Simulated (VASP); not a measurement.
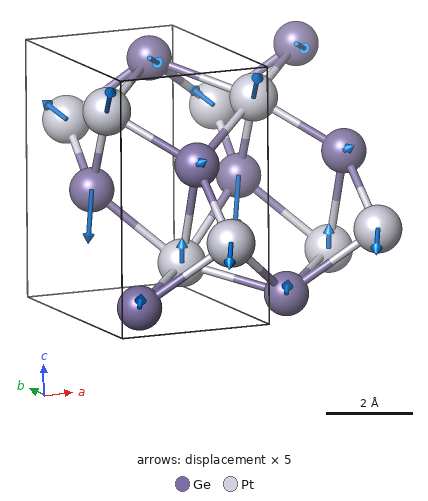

A relaxation of crystalline GePt (a generated structure, set up in P1). The starting structure is drawn; blue arrows show the displacements (the part carried along by the change of the cell is left out), magnified 5 times.

The picture is a ball-and-stick view of the cell of the calculation, reduced to other axes, repeated 2 × 1 × 1 with one cell outlined, seen slightly off an axis. Lengths and directions refer to the drawn axes.

The run lets cell and atoms move.

Theory: Kohn-Sham DFT of a periodic cell, PBE, VASP PAW PBE potentials, recommended (VASP).

Input
```
PREC = Normal ; ENCUT = 520
EDIFF = 1E-5 ; ISMEAR = 0
SIGMA = 0.15 ; LREAL = Auto
LASPH = True ; NELM = 80
ALGO = Fast ; ISIF = 3
LWAVE = False ; LCHARG = False
GGA = PE ; IBRION = 2
NSW = 110 ; EDIFFG = -0.03
ISYM = 0 ; KPAR = 4
```

Launched with:
```bash
cat potpaw_PBE.64/Ge_d/POTCAR potpaw_PBE.64/Pt/POTCAR > POTCAR
mpirun -np 4 vasp_std > vasp.out
```

Q: Describe the change and its energy.

A: Over 27 geometry steps the energy falls by 272 meV per atom. The largest force component goes from 7.7 to 0.024 eV/Å. The pressure goes from 11.12 to 0.05 GPa. A Ge atom moves most relative to the cell: 0.27 Å roughly along −c. Largest moves by element: Ge 0.27 Å, Pt 0.23 Å. The volume changes by +0.6 %, with a 3.750 → 3.747 Å (−0.1 %), b 5.836 → 5.827 Å (−0.1 %), c 6.130 → 6.180 Å (+0.8 %), α 88.9° → 90.0°, β 88.9° → 90.0°, γ 89.4° → 90.0°. Near-neighbour distances that change, for instance: Ge–Pt 2.188 → 2.677 Å, Pt–Pt 2.649 → 3.000 Å, Ge–Pt 2.207 → 2.509 Å, Ge–Pt 2.810 → 2.557 Å. Bond angles that change, for instance: Ge–Pt–Ge 167.7° → 156.9°, Pt–Ge–Pt 130.5° → 119.9°, Pt–Ge–Pt 59.3° → 69.7°. The space group stays P1 (No. 1). It ran on 4 threads of Intel(R) Xeon(R) Platinum 8488C (Sapphire Rapids) (shared host).

Run time: the PBE cell relaxation behind this (8 atoms in its input) needed 17 min of wall time on 4 MPI ranks of Intel Xeon Platinum 8488C (Sapphire Rapids). The machine was shared with other jobs.

Refining the calculation:

There is a warning in the output of the VASP run above:

```
You have a (more or less) 'small supercell' and for smaller cells
it is recommended to use the reciprocal-space projection scheme!
The real-space optimization is not efficient for small cells and it
is also less accurate ...
Therefore, set LREAL=.FALSE. in the INCAR file.
```

LREAL = Auto evaluates the projectors on a real-space grid. That approximation is meant to save time in large cells, and LREAL = .FALSE. avoids its error.

The run was repeated with this line in the INCAR, all else as before:

```
LREAL = .FALSE.
```

The warning no longer appears.

|  | first run | second run |
| --- | --- | --- |
| relaxed length of the first cell vector (Å) | 5.827 | 5.828 |
| relaxed length of the second cell vector (Å) | 3.747 | 3.747 |
| relaxed length of the third cell vector (Å) | 6.180 | 6.180 |

Here the values hardly move, which could only be known by checking. The table's cell vectors are those of the input file, which needn't be the axes named or drawn above.

Both runs used VASP 6.6.1, the later one in a build with local bug fixes. The second took 23 min on one core of an Intel Xeon 6975P-C, on a shared host.
